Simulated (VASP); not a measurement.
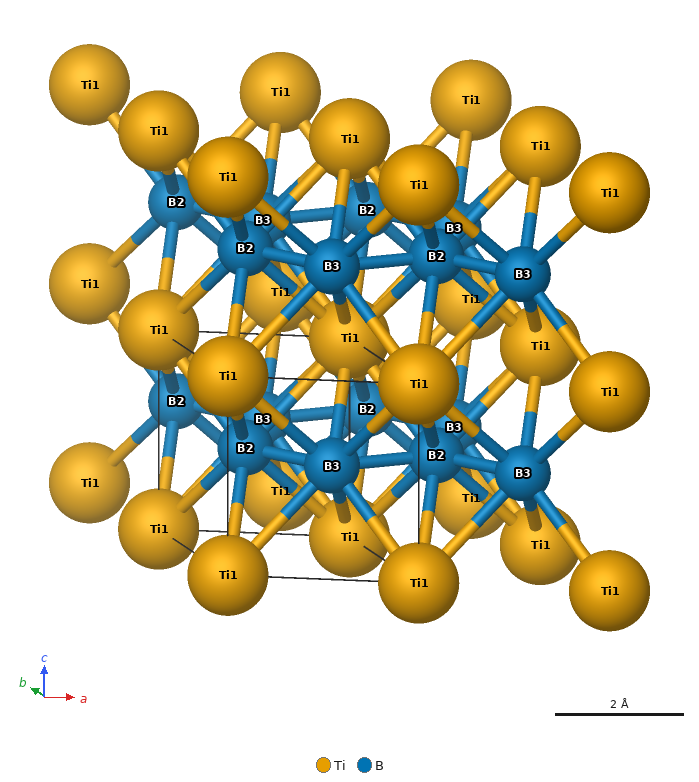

The structure as given in the input (ball-and-stick view of the cell of the calculation, repeated 2 × 2 × 2, seen slightly off an axis; atoms are numbered from 1 in the order of the input).

## Run report: TiB2, efg calculation

The run: efg calculation of TiB2 (P6/mmm, 3 atoms in the cell). Method and program: Kohn-Sham DFT of a periodic cell, LDA, VASP PAW LDA potentials, recommended, no spin polarisation (VASP 6.6.1).

The structure derives from an entry of the Crystallography Open Database.

**INCAR**
```
  PREC = Accurate
  ENCUT = 300
  EDIFF = 1E-7
  ISMEAR = -1
  SIGMA = 0.05
  LREAL = False
  LASPH = True
  NELM = 60
  ALGO = Normal
  ISIF = 2
  LWAVE = False
  LCHARG = False
  GGA = CA
  LEFG = True
```

**KPOINTS**
```
regular mesh
0
Gamma
  4 4 4
```

**POSCAR**
```
TiB2
1.0
    3.0292000000      0.0000000000      0.0000000000
   -1.5146000000      2.6233641531      0.0000000000
    0.0000000000      0.0000000000      3.2284000000
Ti B
1 2
Direct
    0.0000000000      0.0000000000      0.0000000000
    0.3333333333      0.6666666667      0.5000000000
    0.6666666667      0.3333333333      0.5000000000
```

Run on 1 thread of Intel Xeon (Granite Rapids), 64 GiB of memory available, shared host.

Launch command:
```bash
mpirun -np 1 vasp_std > vasp.out
```

**OSZICAR**
```
N       E                     dE             d eps       ncg     rms          rms(c)
DAV:   1     0.825647769109E+02    0.82565E+02   -0.69029E+03   312   0.108E+03
DAV:   2    -0.266122686923E+02   -0.10918E+03   -0.10631E+03   332   0.312E+02
DAV:   3    -0.320709778361E+02   -0.54587E+01   -0.54252E+01   415   0.707E+01
DAV:   4    -0.322062360454E+02   -0.13526E+00   -0.13519E+00   423   0.108E+01
DAV:   5    -0.322094937610E+02   -0.32577E-02   -0.32576E-02   442   0.132E+00    0.162E+01
DAV:   6    -0.268444825812E+02    0.53650E+01   -0.28471E+01   376   0.592E+01    0.368E+00
DAV:   7    -0.268420834938E+02    0.23991E-02   -0.18423E+00   373   0.159E+01    0.315E+00
DAV:   8    -0.268347087160E+02    0.73748E-02   -0.14671E-01   426   0.329E+00    0.747E-01
DAV:   9    -0.268291830919E+02    0.55256E-02   -0.61831E-02   405   0.334E+00    0.345E-01
DAV:  10    -0.268280832139E+02    0.10999E-02   -0.58619E-03   360   0.102E+00    0.410E-02
DAV:  11    -0.268280870633E+02   -0.38494E-05   -0.18308E-04   389   0.139E-01    0.319E-02
DAV:  12    -0.268280864138E+02    0.64945E-06   -0.10399E-04   386   0.128E-01    0.210E-02
DAV:  13    -0.268280780396E+02    0.83743E-05   -0.39192E-05   381   0.844E-02    0.175E-03
DAV:  14    -0.268280780363E+02    0.32387E-08   -0.46208E-07   347   0.684E-03
   1 F= -.26828078E+02 E0= -.26825746E+02  d E =-.466487E-02
```

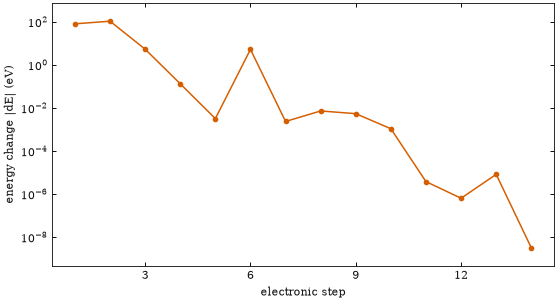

Convergence of the self-consistent field: energy change |dE| against the electronic step. It takes 14 electronic steps. The density is held fixed in the first few steps, and dE rises again when its update begins.

**Parts of OUTCAR**
```
PREC = Accurate
   ENCUT = 300
   EDIFF = 1E-7
   ISMEAR = -1
   LREAL = False
   LASPH = True
   NELM = 60
   ISIF = 2
   GGA = CA

 ion  position               nearest neighbor table
   1  0.000  0.000  0.000-   2 2.38   3 2.38   2 2.38   3 2.38   2 2.38   2 2.38   3 2.38   3 2.38
                             3 2.38   3 2.38   2 2.38   2 2.38
   2  0.333  0.667  0.500-   3 1.75   3 1.75   3 1.75   1 2.38   1 2.38   1 2.38   1 2.38   1 2.38
                             1 2.38
   3  0.667  0.333  0.500-   2 1.75   2 1.75   2 1.75   1 2.38   1 2.38   1 2.38   1 2.38   1 2.38
                             1 2.38

  LATTYP: Found a hexagonal cell.
 ALAT       =     3.0292000000
 C/A-ratio  =     1.0657599366

  Lattice vectors:

 A1 = (   3.0292000000,   0.0000000000,   0.0000000000)
 A2 = (  -1.5146000000,   2.6233641531,   0.0000000000)
 A3 = (   0.0000000000,   0.0000000000,   3.2284000000)

Analysis of symmetry for initial positions (statically):
=====================================================================
 Subroutine PRICEL returns:
 Original cell was already a primitive cell.

 Routine SETGRP: Setting up the symmetry group for a
 hexagonal supercell.

 Subroutine GETGRP returns: Found 24 space group operations
 (whereof 24 operations were pure point group operations)
 out of a pool of 24 trial point group operations.

The static configuration has the point symmetry D_6h.

Analysis of symmetry for dynamics (positions and initial velocities):
=====================================================================
 Subroutine PRICEL returns:
 Original cell was already a primitive cell.

 Routine SETGRP: Setting up the symmetry group for a
 hexagonal supercell.

 Subroutine GETGRP returns: Found 24 space group operations
 (whereof 24 operations were pure point group operations)
 out of a pool of 24 trial point group operations.

The dynamic configuration has the point symmetry D_6h.

 Subroutine INISYM returns: Found 24 space group operations
 (whereof 24 operations are pure point group operations),
 and found     1 'primitive' translations

----------------------------------------------------------------------------------------

                                     Primitive cell

  volume of cell :      25.6551

  direct lattice vectors                    reciprocal lattice vectors
     3.029200000  0.000000000  0.000000000     0.330120164  0.190594965  0.000000000
    -1.514600000  2.623364153  0.000000000     0.000000000  0.381189931  0.000000000
     0.000000000  0.000000000  3.228400000     0.000000000  0.000000000  0.309750960

  length of vectors
     3.029200000  3.029200000  3.228400000     0.381189931  0.381189931  0.309750960

  position of ions in fractional coordinates (direct lattice)
     0.000000000  0.000000000  0.000000000
     0.333333333  0.666666667  0.500000000
     0.666666667  0.333333333  0.500000000

  ion indices of the primitive-cell ions
   primitive index   ion index
                 1           1
                 2           2
                 3           3

----------------------------------------------------------------------------------------

 KPOINTS: regular mesh

Automatic generation of k-mesh.
 Grid dimensions read from file:
 generate k-points for:    4    4    4

 Generating k-lattice:

  Cartesian coordinates                     Fractional coordinates (reciprocal lattice)
     0.082530041  0.047648741  0.000000000     0.250000000  0.000000000  0.000000000
     0.000000000  0.095297483  0.000000000     0.000000000  0.250000000  0.000000000
     0.000000000  0.000000000  0.077437740     0.000000000  0.000000000  0.250000000

  Length of vectors
     0.095297483  0.095297483  0.077437740

  Shift w.r.t. Gamma in fractional coordinates (k-lattice)
     0.000000000  0.000000000  0.000000000

 Subroutine IBZKPT returns following result:
 ===========================================

 Found     12 irreducible k-points:

 Following reciprocal coordinates:
            Coordinates               Weight
  0.000000  0.000000  0.000000      1.000000
  0.250000 -0.000000  0.000000      6.000000
  0.500000 -0.000000  0.000000      3.000000
  0.250000  0.250000  0.000000      6.000000
  0.000000  0.000000  0.250000      2.000000
  0.250000 -0.000000  0.250000     12.000000
  0.500000 -0.000000  0.250000      6.000000
  0.250000  0.250000  0.250000     12.000000
  0.000000  0.000000  0.500000      1.000000
  0.250000 -0.000000  0.500000      6.000000
  0.500000 -0.000000  0.500000      3.000000
  0.250000  0.250000  0.500000      6.000000
   k-points           NKPTS =     12   k-points in BZ     NKDIM =     12   number of bands    NBANDS=     13
   number of dos      NEDOS =    301   number of ions     NIONS =      3
   total plane-waves  NPLWV =   5832
   dimension x,y,z NGX =    18 NGY =   18 NGZ =   18
   dimension x,y,z NGXF=    36 NGYF=   36 NGZF=   36
   ions per type =               1   2
   NGX,Y,Z   is equivalent  to a cutoff of   9.88,  9.88,  9.27 a.u.
   NGXF,Y,Z  is equivalent  to a cutoff of  19.76, 19.76, 18.54 a.u.
 SYSTEM =  unknown system
   PREC   = accura    normal or accurate (medium, high low for compatibility)
   ISTART =      0    job   : 0-new  1-cont  2-samecut
   ICHARG =      2    charge: 1-file 2-atom 10-const
   ISPIN  =      1    spin polarized calculation?
   LNONCOLLINEAR =      F non collinear calculations
   LSORBIT =      F    spin-orbit coupling
   LASPH  =      T    aspherical Exc in radial PAW
   ENCUT  =  300.0 eV  22.05 Ry    4.70 a.u.   4.28  4.28  4.56*2*pi/ulx,y,z
   NELM   =     60;   NELMIN=  2; NELMDL= -5     # of ELM steps
   EDIFF  = 0.1E-06   stopping-criterion for ELM
   LREAL  =      F    real-space projection
   EDIFFG = 0.1E-05   stopping-criterion for IOM
   NSW    =      0    number of steps for IOM
   IBRION =     -1    ionic relax: 0-MD 1-quasi-New 2-CG
   NFREE  =      0    steps in history (QN), initial steepest desc. (CG)
   ISIF   =      2    stress and relaxation
   ISYM   =      2    0-nonsym 1-usesym 2-fastsym
   POTIM  = 0.5000    time-step for ionic-motion
   TEBEG  =    0.0;   TEEND  =   0.0 temperature during run
   PSTRESS=    0.0 pullay stress
   NELECT =      18.0000    total number of electrons
   NUPDOWN=      -1.0000    fix difference up-down
   EMIN   =  10.00;   EMAX   =-10.00  energy-range for DOS
   EFERMI =   0.00;   METHOD = LEGACY
   ISMEAR =    -1;   SIGMA  =   0.05  broadening in eV -4-tet -1-fermi 0-gaus
   EFERMI_NEDOS =   21; number of points for ismear=-14 and -15
   IALGO  =     38    algorithm
   IMIX   =      4    mixing-type and parameters
     AMIX     =   0.40;   BMIX     =  1.00
     AMIX_MAG =   1.60;   BMIX_MAG =  1.00
  volume/ion in A,a.u.               =       8.55        57.71
  Fermi-wavevector in a.u.,A,eV,Ry     =   1.454703  2.748990 28.792122  2.116161
  Thomas-Fermi vector in A             =   2.571823
   LORBIT       =      0    0 simple, 1 ext, 2 COOP (PROOUT), +10 PAW based schemes
   GGA     = CA    functional components
   LHFCALC =     F    Hartree Fock is set to
   AEXX    =    0.0000 exact exchange contribution
   IVDW    =     0    specifies the selected vdW correction
   LEPSILON=     F    determine dielectric tensor
   LRPA    =     F    only Hartree local field effects (RPA)
 non-spin polarized calculation
  energy-cutoff  :      300.00
  volume of cell :       25.66
 maximum number of plane-waves:       327
 NGX is ok and might be reduce to    18
   NGX =  9   NGY =  9   NGZ =  9

 number of electron      18.0000015 magnetization

 Free energy of the ion-electron system (eV)
  ---------------------------------------------------
  ext. energy  EPLUGINS =         0.00000000
  ---------------------------------------------------
  free energy    TOTEN  =       -26.82807804 eV

  energy without entropy =      -26.82341316  energy(sigma->0) =      -26.82574560

 E-fermi :  10.1138     XC(G=0): -12.9519

 val. band max:        9.7515366842   @ k =   0.0000   0.0000   0.5000
 cond. band min:      10.1992770988   @ k =   0.2500   0.2500   0.0000
 fundamental gap:      0.4477404147
 Fermi energy:        10.1137927192

 k-point     1 :       0.0000    0.0000    0.0000
  band No.  band energies     occupation
      1     -46.3054      2.00000
      2     -23.0509      2.00000
      3     -22.7585      2.00000
      4     -22.7585      2.00000
      5      -3.3213      2.00000
      6       7.3520      2.00000
      7       7.3520      2.00000
      8       7.6930      2.00000
      9       7.8049      2.00000
     10      11.7986      0.00000
     11      11.7986      0.00000
     12      13.5609      0.00000
     13      13.5609      0.00000

 k-point     2 :       0.2500   -0.0000    0.0000
  band No.  band energies     occupation
      1     -46.2759      2.00000
      2     -23.0145      2.00000
      3     -22.9701      2.00000
      4     -22.8064      2.00000
      5      -2.1731      2.00000
      6       4.7832      2.00000
      7       7.0659      2.00000
      8       7.1237      2.00000
      9       8.0865      2.00000
     10      11.5144      0.00000
     11      12.0108      0.00000
     12      12.3887      0.00000
     13      13.2251      0.00000

 k-point     3 :       0.5000   -0.0000    0.0000
  band No.  band energies     occupation
      1     -46.2463      2.00000
      2     -23.1769      2.00000
      3     -22.9784      2.00000
      4     -22.8547      2.00000
      5       0.7256      2.00000
      6       0.9265      2.00000
      7       6.7338      2.00000
      8       6.7500      2.00000
      9       7.6613      2.00000
     10      11.2489      0.00000
     11      12.6266      0.00000
     12      13.1218      0.00000
     13      13.3453      0.00000

 k-point     4 :       0.2500    0.2500    0.0000
  band No.  band energies     occupation
      1     -46.2463      2.00000
      2     -23.0975      2.00000
      3     -22.9786      2.00000
      4     -22.9366      2.00000
      5      -0.0959      2.00000
      6       2.9631      2.00000
      7       4.1062      2.00000
      8       7.1909      2.00000
      9       9.5438      1.99998
     10      10.1993      0.30641
     11      11.0086      0.00000
     12      12.9363      0.00000
     13      15.9310      0.00000

 k-point     5 :       0.0000    0.0000    0.2500
  band No.  band energies     occupation
      1     -46.2974      2.00000
      2     -23.1542      2.00000
      3     -22.7493      2.00000
      4     -22.7493      2.00000
      5      -2.5489      2.00000
      6       4.5123      2.00000
      7       8.0032      2.00000
      8       8.0032      2.00000
      9      10.2975      0.04944
     10      10.5404      0.00039
     11      10.5404      0.00039
     12      12.3051      0.00000
     13      12.3051      0.00000

 [... the levels of 6 k-points are left out ...]

 k-point    12 :       0.2500    0.2500    0.5000
  band No.  band energies     occupation
      1     -46.2314      2.00000
      2     -23.1588      2.00000
      3     -23.0671      2.00000
      4     -22.9109      2.00000
      5       0.3320      2.00000
      6       2.9667      2.00000
      7       4.7313      2.00000
      8       5.9429      2.00000
      9       7.2194      2.00000
     10      12.2999      0.00000
     11      13.0624      0.00000
     12      13.7054      0.00000
     13      14.4473      0.00000

------------------------ aborting loop because EDIFF is reached ----------------------------------------

  FORCE on cell =-STRESS in cart. coord.  units (eV):
  Direction    XX          YY          ZZ          XY          YZ          ZX
  --------------------------------------------------------------------------------------
  -------------------------------------------------------------------------------------
  Total       -1.8403064     -1.8403064     -2.1464501      0.0000000      0.0000000      0.0000000
  in kB     -114.9282650   -114.9282650   -134.0471303      0.0000000      0.0000000      0.0000000
  external PRESSURE =    -121.3012201 kB  Pullay stress =       0.0000000 kB

 VOLUME and BASIS-vectors are now :
 -----------------------------------------------------------------------------
  energy-cutoff  :      300.00
  volume of cell :       25.66
      direct lattice vectors                 reciprocal lattice vectors
     3.029200000  0.000000000  0.000000000     0.330120164  0.190594965  0.000000000
    -1.514600000  2.623364153  0.000000000     0.000000000  0.381189931  0.000000000
     0.000000000  0.000000000  3.228400000     0.000000000  0.000000000  0.309750960

 POSITION                                       TOTAL-FORCE (eV/Angst)
 -----------------------------------------------------------------------------------
      0.00000      0.00000      0.00000        -0.000000      0.000000      0.000000
     -0.00000      1.74891      1.61420         0.000000     -0.000000      0.000000
      1.51460      0.87445      1.61420        -0.000000      0.000000      0.000000
 -----------------------------------------------------------------------------------
    total drift:                                0.000000      0.000000     -0.000000

  FREE ENERGIE OF THE ION-ELECTRON SYSTEM (eV)
  ---------------------------------------------------
  free  energy   TOTEN  =       -26.8280780363 eV

  energy  without entropy=      -26.8234131623  energy(sigma->0) =      -26.82574560

 Electric field gradients (V/A^2)
---------------------------------------------------------------------
 ion       V_xx      V_yy      V_zz      V_xy      V_xz      V_yz
---------------------------------------------------------------------
   1      -8.430    -8.433    16.863    -0.003    -0.000    -0.000
   2      -2.351    -2.351     4.703    -0.000     0.000    -0.000
   3      -2.351    -2.351     4.703    -0.000     0.000     0.000
---------------------------------------------------------------------

 Electric field gradients after diagonalization (V/A^2)
 (convention: |V_zz| > |V_xx| > |V_yy|)
----------------------------------------------------------------------
 ion       V_xx      V_yy      V_zz     asymmetry (V_yy - V_xx)/ V_zz
----------------------------------------------------------------------
   1      -8.435    -8.428    16.863       0.000
   2      -2.351    -2.351     4.703       0.000
   3      -2.351    -2.351     4.703       0.000
----------------------------------------------------------------------

           NMR quadrupolar parameters

 Cq : quadrupolar parameter    Cq=e*Q*V_zz/h
 eta: asymmetry parameters     (V_yy - V_xx)/ V_zz
 Q  : nuclear electric quadrupole moment in mb (millibarn)
----------------------------------------------------------------------
 ion       Cq(MHz)       eta       Q (mb)
----------------------------------------------------------------------
   1       0.041       0.000       1.000
   2       0.011       0.000       1.000
   3       0.011       0.000       1.000
----------------------------------------------------------------------
```

**CONTCAR**
```
TiB2
   1.00000000000000
     3.0291999999999999    0.0000000000000000    0.0000000000000000
    -1.5145999999999999    2.6233641530999998    0.0000000000000000
     0.0000000000000000    0.0000000000000000    3.2284000000000002
  Ti              B
     1     2
Direct
     0.0000000000000000    0.0000000000000000    0.0000000000000000
     0.3333333332999970    0.6666666667000030    0.5000000000000000
     0.6666666667000030    0.3333333332999970    0.5000000000000000

  0.00000000E+00  0.00000000E+00  0.00000000E+00
  0.00000000E+00  0.00000000E+00  0.00000000E+00
  0.00000000E+00  0.00000000E+00  0.00000000E+00
```

**Key numbers**

| quantity | value |
| --- | --- |
| outcome | converged |
| space group (tolerance 0.01 Å) | P6/mmm (191) |
| electrons treated | 18 |
| free energy | −26.8281 eV |
| Fermi energy | 10.114 eV |
| gap on the k-point mesh | none (metallic) |
| pressure | −12.13 GPa |
| largest force (length of the vector) | under 0.001 eV/Å |
| wall time | 1.4 s |
| peak memory | 0.11 GiB |

The k-point mesh may be coarse for a cell of this size, so the results may not be converged.

A closer look at the VASP input:

A setting needs another look in the VASP run above. ENCUT = 300 eV lies below the default cutoff (ENMAX) of the B potential. An incomplete basis shows most in the stress, where it acts as a false pressure (Pulay stress), and so also in a relaxed cell. The usual choice for stresses is about 1.3 times the largest ENMAX.

So the calculation was run again with this line in the INCAR, all else as before:

```
ENCUT = 420
```

|  | first run | second run |
| --- | --- | --- |
| pressure (GPa) | -12.13 | -10.82 |

With the change the pressure rises by 1.31 GPa. As far as this setting goes, the second run's values are the better ones. The other settings and the input cell are as before, and weren't tested.

Both runs used VASP 6.6.1, the later one in a build with local bug fixes that don't change this comparison. The second took 2.8 s on one core of an Intel Xeon Platinum 8375C, on a shared host.
